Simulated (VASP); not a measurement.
**Geometry relaxation of AlGaN$_{2}$ (part 4 of 5)**

Continued. System: AlGaN$_{2}$ (P1, 16 atoms in the cell). Method: Kohn-Sham DFT of a periodic cell, LDA, VASP PAW LDA potentials, recommended, no spin polarisation (VASP 6.6.1); cutoff 300 eV, 3×3×3 k-mesh, Gaussian smearing of 0.02 eV. 

Geometry of the input (Å; fractional positions):
```
3.1669  0.0000  5.0784
3.1669  0.0000  -5.0784
-3.1669  5.4852  0.0000
Ga 0.0830  0.5837  0.1667
Ga 0.5830  0.0837  0.1667
Ga 0.1663  0.1670  0.3333
Ga 0.1663  0.1670  0.8333
Al 0.0830  0.5837  0.6667
Al 0.5830  0.0837  0.6667
Al 0.6663  0.6670  0.3333
Al 0.6663  0.6670  0.8333
N  0.2737  0.3930  0.1667
N  0.2737  0.3930  0.6667
N  0.7737  0.8930  0.1667
N  0.7737  0.8930  0.6667
N  0.3570  0.9763  0.3333
N  0.8570  0.4763  0.3333
N  0.3570  0.9763  0.8333
N  0.8570  0.4763  0.8333
```

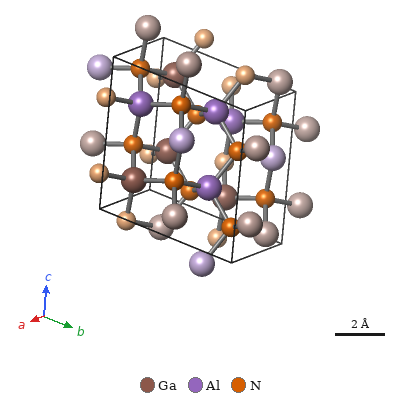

**Figure 1.** The starting structure (ball-and-stick view of the cell of the calculation, seen slightly off an axis; neighbours outside the cell are drawn fainter).

### Parts of OUTCAR, continued
```
--------------------------------------- Ionic step       20  -------------------------------------------

 number of electron     103.9999970 magnetization

 Free energy of the ion-electron system (eV)
  ---------------------------------------------------
  ext. energy  EPLUGINS =         0.00000000
  ---------------------------------------------------
  free energy    TOTEN  =      -122.80733949 eV

  energy without entropy =     -122.80733949  energy(sigma->0) =     -122.80733949

 E-fermi :   6.5872     XC(G=0): -12.1601

 val. band max:        6.4533498095   @ k =   0.0000   0.0000   0.0000
 cond. band min:      10.0786491720   @ k =   0.0000   0.0000   0.0000
 fundamental gap:      3.6252993624
 Fermi energy:         6.5872164336

 k-point     1 :       0.0000    0.0000    0.0000
  band No.  band energies     occupation
      1      -9.7656      2.00000
      2      -8.4573      2.00000
      3      -8.3786      2.00000
      4      -8.1272      2.00000
      5      -8.1022      2.00000
      6      -8.0122      2.00000
      7      -7.7614      2.00000
      8      -7.5521      2.00000
      9      -6.7504      2.00000
     10      -6.7093      2.00000
     11      -6.7018      2.00000
     12      -6.6760      2.00000
     13      -6.6307      2.00000
     14      -6.6112      2.00000
     15      -6.5934      2.00000
     16      -6.5381      2.00000
     17      -6.5183      2.00000
     18      -6.5063      2.00000
     19      -6.4673      2.00000
     20      -6.4365      2.00000
     21      -6.3969      2.00000
     22      -5.9735      2.00000
     23      -5.8399      2.00000
     24      -5.5540      2.00000
     25      -5.4352      2.00000
     26      -5.3826      2.00000
     27      -5.1528      2.00000
     28      -4.9339      2.00000
     29      -0.8089      2.00000
     30      -0.5532      2.00000
     31      -0.3692      2.00000
     32      -0.0262      2.00000
     33       0.2478      2.00000
     34       0.3129      2.00000
     35       1.5157      2.00000
     36       2.3566      2.00000
     37       3.7821      2.00000
     38       4.1520      2.00000
     39       4.4776      2.00000
     40       4.5146      2.00000
     41       4.5683      2.00000
     42       4.6106      2.00000
     43       4.6459      2.00000
     44       4.7001      2.00000
     45       4.7410      2.00000
     46       4.8672      2.00000
     47       5.3537      2.00000
     48       5.4417      2.00000
     49       5.5865      2.00000
     50       6.3406      2.00000
     51       6.3950      2.00000
     52       6.4533      2.00000
     53      10.0786      0.00000
     54      11.3064      0.00000
     55      11.4261      0.00000
     56      11.4677      0.00000
     57      11.7063      0.00000
     58      11.9664      0.00000
     59      12.3124      0.00000
     60      12.4954      0.00000
     61      13.8789      0.00000
     62      14.5528      0.00000

 k-point     2 :       0.3333    0.0000   -0.0000
  band No.  band energies     occupation
      1      -9.3320      2.00000
      2      -8.4737      2.00000
      3      -8.4460      2.00000
      4      -8.3195      2.00000
      5      -8.0858      2.00000
      6      -8.0180      2.00000
      7      -7.8605      2.00000
      8      -7.6029      2.00000
      9      -6.7325      2.00000
     10      -6.7093      2.00000
     11      -6.6790      2.00000
     12      -6.6694      2.00000
     13      -6.6280      2.00000
     14      -6.6128      2.00000
     15      -6.5911      2.00000
     16      -6.5675      2.00000
     17      -6.5363      2.00000
     18      -6.5081      2.00000
     19      -6.4788      2.00000
     20      -6.4502      2.00000
     21      -6.4167      2.00000
     22      -6.2014      2.00000
     23      -5.9897      2.00000
     24      -5.8786      2.00000
     25      -5.5266      2.00000
     26      -5.3955      2.00000
     27      -5.2384      2.00000
     28      -4.9079      2.00000
     29       0.0073      2.00000
     30       0.1035      2.00000
     31       0.3777      2.00000
     32       0.6787      2.00000
     33       0.9766      2.00000
     34       1.4601      2.00000
     35       1.6441      2.00000
     36       2.5670      2.00000
     37       2.8024      2.00000
     38       3.1779      2.00000
     39       3.3377      2.00000
     40       3.8596      2.00000
     41       3.9110      2.00000
     42       4.1773      2.00000
     43       4.3918      2.00000
     44       4.4456      2.00000
     45       4.6477      2.00000
     46       4.8419      2.00000
     47       5.0412      2.00000
     48       5.1448      2.00000
     49       5.3159      2.00000
     50       5.3401      2.00000
     51       6.0214      2.00000
     52       6.1137      2.00000
     53      11.4897      0.00000
     54      11.7501      0.00000
     55      12.1459      0.00000
     56      12.2661      0.00000
     57      12.7704      0.00000
     58      13.2339      0.00000
     59      13.5246      0.00000
     60      13.6321      0.00000
     61      14.5822      0.00000
     62      14.7193      0.00000

 k-point     3 :       0.0000    0.3333   -0.3333
  band No.  band energies     occupation
      1      -9.3272      2.00000
      2      -8.5358      2.00000
      3      -8.4369      2.00000
      4      -8.2218      2.00000
      5      -8.1522      2.00000
      6      -7.9867      2.00000
      7      -7.7916      2.00000
      8      -7.6789      2.00000
      9      -6.7296      2.00000
     10      -6.6970      2.00000
     11      -6.6862      2.00000
     12      -6.6661      2.00000
     13      -6.6342      2.00000
     14      -6.5923      2.00000
     15      -6.5769      2.00000
     16      -6.5459      2.00000
     17      -6.5347      2.00000
     18      -6.5005      2.00000
     19      -6.4984      2.00000
     20      -6.4696      2.00000
     21      -6.4375      2.00000
     22      -6.2415      2.00000
     23      -6.0606      2.00000
     24      -5.7253      2.00000
     25      -5.6325      2.00000
     26      -5.3685      2.00000
     27      -5.1621      2.00000
     28      -4.9914      2.00000
     29      -0.0534      2.00000
     30       0.2423      2.00000
     31       0.4211      2.00000
     32       0.6629      2.00000
     33       0.9187      2.00000
     34       1.3844      2.00000
     35       1.7277      2.00000
     36       2.5632      2.00000
     37       2.8459      2.00000
     38       3.1327      2.00000
     39       3.3412      2.00000
     40       3.8056      2.00000
     41       3.8946      2.00000
     42       4.2042      2.00000
     43       4.3819      2.00000
     44       4.5089      2.00000
     45       4.6256      2.00000
     46       4.8124      2.00000
     47       5.0456      2.00000
     48       5.1880      2.00000
     49       5.3253      2.00000
     50       5.3497      2.00000
     51       5.9923      2.00000
     52       6.1100      2.00000
     53      11.5758      0.00000
     54      11.6659      0.00000
     55      12.1849      0.00000
     56      12.2350      0.00000
     57      12.7069      0.00000
     58      13.2426      0.00000
     59      13.5080      0.00000
     60      13.6037      0.00000
     61      14.4601      0.00000
     62      14.8126      0.00000

 k-point     4 :       0.0000   -0.3333    0.0000
  band No.  band energies     occupation
      1      -9.3284      2.00000
      2      -8.5608      2.00000
      3      -8.3905      2.00000
      4      -8.1878      2.00000
      5      -8.1506      2.00000
      6      -8.0915      2.00000
      7      -7.7702      2.00000
      8      -7.6658      2.00000
      9      -6.7297      2.00000
     10      -6.6999      2.00000
     11      -6.6921      2.00000
     12      -6.6773      2.00000
     13      -6.6385      2.00000
     14      -6.6090      2.00000
     15      -6.5683      2.00000
     16      -6.5508      2.00000
     17      -6.5305      2.00000
     18      -6.5183      2.00000
     19      -6.4793      2.00000
     20      -6.4500      2.00000
     21      -6.4246      2.00000
     22      -6.2685      2.00000
     23      -5.9612      2.00000
     24      -5.7260      2.00000
     25      -5.6124      2.00000
     26      -5.4991      2.00000
     27      -5.1677      2.00000
     28      -4.9050      2.00000
     29      -0.0065      2.00000
     30       0.0454      2.00000
     31       0.4473      2.00000
     32       0.7011      2.00000
     33       0.9904      2.00000
     34       1.4450      2.00000
     35       1.6177      2.00000
     36       2.5794      2.00000
     37       2.8906      2.00000
     38       3.1292      2.00000
     39       3.2867      2.00000
     40       3.8538      2.00000
     41       3.9072      2.00000
     42       4.1862      2.00000
     43       4.3708      2.00000
     44       4.4764      2.00000
     45       4.6350      2.00000
     46       4.8651      2.00000
     47       4.9831      2.00000
     48       5.1728      2.00000
     49       5.2868      2.00000
     50       5.3517      2.00000
     51       6.0219      2.00000
     52       6.1401      2.00000
     53      11.5821      0.00000
     54      11.6813      0.00000
     55      12.1794      0.00000
     56      12.2748      0.00000
     57      12.6793      0.00000
     58      13.2715      0.00000
     59      13.4663      0.00000
     60      13.6794      0.00000
     61      14.4875      0.00000
     62      14.8733      0.00000

 k-point     5 :      -0.3333    0.0000    0.3333
  band No.  band energies     occupation
      1      -9.3280      2.00000
      2      -8.5490      2.00000
      3      -8.3912      2.00000
      4      -8.2111      2.00000
      5      -8.1636      2.00000
      6      -8.0228      2.00000
      7      -7.8779      2.00000
      8      -7.5862      2.00000
      9      -6.7186      2.00000
     10      -6.7094      2.00000
     11      -6.6763      2.00000
     12      -6.6644      2.00000
     13      -6.6409      2.00000
     14      -6.5935      2.00000
     15      -6.5742      2.00000
     16      -6.5588      2.00000
     17      -6.5339      2.00000
     18      -6.5099      2.00000
     19      -6.4820      2.00000
     20      -6.4625      2.00000
     21      -6.4416      2.00000
     22      -6.2539      2.00000
     23      -5.9192      2.00000
     24      -5.8133      2.00000
     25      -5.6698      2.00000
     26      -5.4646      2.00000
     27      -5.1672      2.00000
     28      -4.8905      2.00000
     29      -0.0436      2.00000
     30       0.2160      2.00000
     31       0.3720      2.00000
     32       0.7146      2.00000
     33       0.9453      2.00000
     34       1.3349      2.00000
     35       1.7089      2.00000
     36       2.5863      2.00000
     37       2.8775      2.00000
     38       3.1258      2.00000
     39       3.3529      2.00000
     40       3.8440      2.00000
     41       3.8661      2.00000
     42       4.1988      2.00000
     43       4.3616      2.00000
     44       4.5065      2.00000
     45       4.6396      2.00000
     46       4.8604      2.00000
     47       5.0279      2.00000
     48       5.1870      2.00000
     49       5.2996      2.00000
     50       5.3556      2.00000
     51       6.0018      2.00000
     52       6.0844      2.00000
     53      11.5652      0.00000
     54      11.6507      0.00000
     55      12.1777      0.00000
     56      12.2960      0.00000
     57      12.6605      0.00000
     58      13.2353      0.00000
     59      13.4835      0.00000
     60      13.6462      0.00000
     61      14.6228      0.00000
     62      14.7177      0.00000

 [... the levels of 8 k-points are left out ...]

 k-point    14 :      -0.3333   -0.3333    0.3333
  band No.  band energies     occupation
      1      -8.8969      2.00000
      2      -8.5508      2.00000
      3      -8.4663      2.00000
      4      -8.2475      2.00000
      5      -8.2110      2.00000
      6      -8.1373      2.00000
      7      -7.8757      2.00000
      8      -7.6986      2.00000
      9      -6.7159      2.00000
     10      -6.6892      2.00000
     11      -6.6811      2.00000
     12      -6.6636      2.00000
     13      -6.6379      2.00000
     14      -6.5953      2.00000
     15      -6.5824      2.00000
     16      -6.5494      2.00000
     17      -6.5414      2.00000
     18      -6.5093      2.00000
     19      -6.4788      2.00000
     20      -6.4657      2.00000
     21      -6.4268      2.00000
     22      -6.2777      2.00000
     23      -6.1505      2.00000
     24      -6.0127      2.00000
     25      -5.9438      2.00000
     26      -5.3977      2.00000
     27      -5.1597      2.00000
     28      -4.8627      2.00000
     29       0.4869      2.00000
     30       0.8056      2.00000
     31       1.2460      2.00000
     32       1.3222      2.00000
     33       1.5822      2.00000
     34       1.6989      2.00000
     35       2.0442      2.00000
     36       2.1620      2.00000
     37       2.4704      2.00000
     38       2.8086      2.00000
     39       3.4396      2.00000
     40       3.4725      2.00000
     41       3.5778      2.00000
     42       4.1451      2.00000
     43       4.2148      2.00000
     44       4.2650      2.00000
     45       4.3328      2.00000
     46       4.3863      2.00000
     47       4.7608      2.00000
     48       4.8045      2.00000
     49       4.8326      2.00000
     50       4.8613      2.00000
     51       5.4265      2.00000
     52       5.6567      2.00000
     53      11.3635      0.00000
     54      12.7392      0.00000
     55      12.7741      0.00000
     56      12.9613      0.00000
     57      13.1012      0.00000
     58      13.1899      0.00000
     59      13.9575      0.00000
     60      14.6197      0.00000
     61      14.7530      0.00000
     62      14.9660      0.00000

------------------------ aborting loop because EDIFF is reached ----------------------------------------

  FORCE on cell =-STRESS in cart. coord.  units (eV):
  Direction    XX          YY          ZZ          XY          YZ          ZX
  --------------------------------------------------------------------------------------
  -------------------------------------------------------------------------------------
  Total        0.0164877      0.0102299     -0.0021317     -0.0028034     -0.0010788     -0.0001945
  in kB        0.1655514      0.1027170     -0.0214039     -0.0281487     -0.0108325     -0.0019532
  external PRESSURE =       0.0822882 kB  Pullay stress =       0.0000000 kB

 VOLUME and BASIS-vectors are now :
 -----------------------------------------------------------------------------
  energy-cutoff  :      300.00
  volume of cell :      159.57
      direct lattice vectors                 reciprocal lattice vectors
     3.055469328  0.000016568  4.935293068     0.163668655  0.094547966  0.101293656
     3.055833528 -0.002196844 -4.935515964     0.163661281  0.094593639 -0.101323991
    -3.057539453  5.291401826  0.001304021     0.000067435  0.189024813 -0.000042384

 POSITION                                       TOTAL-FORCE (eV/Angst)
 -----------------------------------------------------------------------------------
      1.52164      0.87417     -2.47385        -0.000867     -0.001399     -0.000522
      1.53184      0.88127      2.48615        -0.000106     -0.000553      0.001527
      0.00169      1.77386      0.00816        -0.000446     -0.000213      0.000226
     -1.52706      4.39951      0.00968         0.000528      0.000186      0.001609
     -0.00649      3.52779     -2.48017        -0.000648     -0.001293      0.001789
      0.00288      3.53479      2.48010        -0.000321     -0.001781      0.001875
      3.05515      1.77072     -0.00236         0.000922      0.000399     -0.000412
      1.52581      4.39810     -0.00259         0.000154      0.000088      0.002488
      1.55299      0.89211     -0.58197         0.001792     -0.000274     -0.002778
      0.02452      3.54543     -0.63716         0.001340      0.001589     -0.001139
      4.55765      0.86298     -0.55204         0.000996     -0.000581     -0.000746
      3.02798      3.51305     -0.60693         0.000476      0.001384      0.000180
      3.05790      1.79843     -3.04157        -0.000966      0.000565      0.000491
      3.05156      1.79568      1.84438        -0.000973     -0.000219     -0.003032
      1.52968      4.37394     -3.03245        -0.000791      0.001132     -0.000296
      1.52255      4.37087      1.85329        -0.001089      0.000968     -0.001260
 -----------------------------------------------------------------------------------
    total drift:                               -0.000134     -0.000098     -0.001234

  FREE ENERGIE OF THE ION-ELECTRON SYSTEM (eV)
  ---------------------------------------------------
  free  energy   TOTEN  =      -122.8073394853 eV

  energy  without entropy=     -122.8073394853  energy(sigma->0) =     -122.80733949

 reached required accuracy - stopping structural energy minimisation
```

### CONTCAR
```
AlGaN2
   1.00000000000000
     3.0554693280093073    0.0000165683425010    4.9352930681311200
     3.0558335280184576   -0.0021968444482766   -4.9355159640291273
    -3.0575394531013353    5.2914018264778466    0.0013040214628151
  Ga              Al              N
     4     4     8
Direct
     0.0811109865287932    0.5823856011027807    0.1654479694489461
     0.5858679240396556    0.0821595760336622    0.1665806489900002
     0.1688183684347759    0.1672456217053945    0.3353032771803801
     0.1670132682936840    0.1652649781634735    0.8315122824750839
     0.0812582639542345    0.5839458077350609    0.6669450304513070
     0.5858967627732347    0.0835458936544773    0.6680582662777484
     0.6672108582450047    0.6677464540050175    0.3349160820650454
     0.6652952587338361    0.6660104640357930    0.8314531324862182
     0.2795738646194437    0.3975201700524352    0.1687610136665055
     0.2746866417873775    0.4039481900206502    0.6702035108692369
     0.7716191221043722    0.8834781596737245    0.1634553886687289
     0.7662587007912863    0.8893713057162843    0.6642832852377915
     0.3624279853874959    0.9787640722312968    0.3402825765571822
     0.8560459634812592    0.4824014763601251    0.3395551227446540
     0.3567392881123413    0.9713554858930044    0.8270146124732315
     0.8501767627132173    0.4748567236168079    0.8262278004079400

  0.00000000E+00  0.00000000E+00  0.00000000E+00
  0.00000000E+00  0.00000000E+00  0.00000000E+00
  0.00000000E+00  0.00000000E+00  0.00000000E+00
  0.00000000E+00  0.00000000E+00  0.00000000E+00
  0.00000000E+00  0.00000000E+00  0.00000000E+00
  0.00000000E+00  0.00000000E+00  0.00000000E+00
  0.00000000E+00  0.00000000E+00  0.00000000E+00
  0.00000000E+00  0.00000000E+00  0.00000000E+00
  0.00000000E+00  0.00000000E+00  0.00000000E+00
  0.00000000E+00  0.00000000E+00  0.00000000E+00
  0.00000000E+00  0.00000000E+00  0.00000000E+00
  0.00000000E+00  0.00000000E+00  0.00000000E+00
  0.00000000E+00  0.00000000E+00  0.00000000E+00
  0.00000000E+00  0.00000000E+00  0.00000000E+00
  0.00000000E+00  0.00000000E+00  0.00000000E+00
  0.00000000E+00  0.00000000E+00  0.00000000E+00
```

(Continued in part 5 of 5.)

Time and hardware: the LDA cell relaxation behind this (16 atoms in its input) took 18 min of wall time on one MPI rank of Intel Xeon Platinum 8488C (Sapphire Rapids). Command: `mpirun -np 1 vasp_std > vasp.out`. The host was shared with other jobs, which can slow a run.

A closer look at the VASP input:

A setting needs another look in the VASP run above. ENCUT = 300 eV lies below the default cutoff (ENMAX) of the N potential. An incomplete basis shows most in the stress, where it acts as a false pressure (Pulay stress), and so also in a relaxed cell. The usual choice for stresses is about 1.3 times the largest ENMAX.

The run was repeated with this line in the INCAR, all else as before:

```
ENCUT = 520
```

|  | first run | second run |
| --- | --- | --- |
| relaxed volume per atom (Å³) | 9.97 | 10.68 |
| relaxed length of the first cell vector (Å) | 5.805 | 5.946 |
| relaxed length of the third cell vector (Å) | 6.111 | 6.247 |
| gap on the k mesh (eV) | 3.63 | 3.18 |

With the change the relaxed volume per atom grows by 0.71 Å³ (7.1 %) and the gap falls by 0.45 eV. As far as this setting goes, the second run's values are the better ones. The other settings and the input cell are as before, and weren't tested. The table's cell vectors are those of the input file, which needn't be the axes named or drawn above.

Both runs used VASP 6.6.1, the later one in a build with local bug fixes that don't change this comparison. The second took 21 min on one core of an Intel Xeon 6975P-C, on a shared host.
